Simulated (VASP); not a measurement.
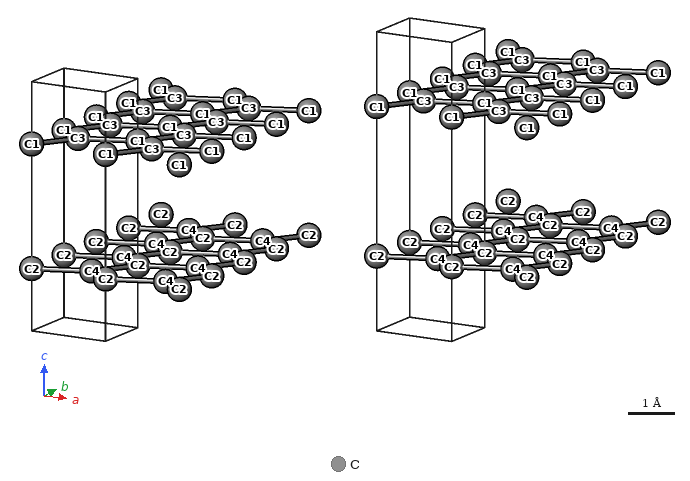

Two geometries of crystalline C (set up in P6_3/mmc), drawn at one scale. One is the start of a relaxation, the other its converged end. A ball-and-stick model of the cell of the calculation, repeated 2 × 4 × 1 with one cell outlined, seen slightly off an axis.

These are results of VASP 6.6.1, Kohn-Sham DFT of a periodic cell, PBE with D3(BJ), VASP PAW PBE potentials, recommended, not measurements. (plane-wave cutoff 250 eV; k-point mesh 15 × 15 × 6; occupations gaussian; smearing width 0.02 eV; no spin polarisation)

> Which of the two is the end point?

The left one is the relaxed one. The run lets cell and atoms move. The energy falls by 231 meV per atom in 12 geometry steps. All forces vanish by symmetry, so only the cell relaxes. Pressure: −34.10 GPa at the start and 0.00 GPa at the end. No atom moves by more than 0.005 Å relative to the cell. The volume changes by −19.3 %, with a = b 2.456 → 2.417 Å (−1.6 %), c 6.696 → 5.579 Å (−16.7 %). Near-neighbour distances that change, for instance: C1–C3 1.418 → 1.395 Å. The space group stays P6_3/mmc (No. 194). At step 1 the optimiser overshot: the energy rose above the start, and the next steps came back. The volume changes by over a tenth within one run on a fixed set of plane waves, so the end point should be relaxed again from the new cell.

Cost: the PBE+D3(BJ) cell relaxation behind this (4 atoms in its input) needed 48 s (wall time) on one MPI rank of AMD EPYC 9R45 (Zen 5). Command: `mpirun -np 1 vasp_std > vasp.out`. The host was shared with other jobs, which can slow a run.

Refining the calculation:

There is a fault in the input of the VASP run above. ENCUT = 250 eV lies below the default cutoff (ENMAX) of the C potential. An incomplete basis shows most in the stress, where it acts as a false pressure (Pulay stress), and so also in a relaxed cell. The usual choice for stresses is about 1.3 times the largest ENMAX.

The run was repeated with this line in the INCAR, all else as before:

```
ENCUT = 520
```

|  | first run | second run |
| --- | --- | --- |
| relaxed volume per atom (Å³) | 7.06 | 8.85 |
| relaxed length of the first cell vector (Å) | 2.417 | 2.466 |
| relaxed length of the third cell vector (Å) | 5.579 | 6.722 |

With the change the relaxed volume per atom grows by 1.79 Å³ (25 %). As far as this setting goes, the second run's values are the better ones. The other settings and the input cell are as before, and weren't tested. The table's cell vectors are those of the input file, which needn't be the axes named or drawn above.

Both runs used VASP 6.6.1, the later one in a build with local bug fixes that don't change this comparison. The second took 64 s on one core of an Intel Xeon 6975P-C, on a shared host.
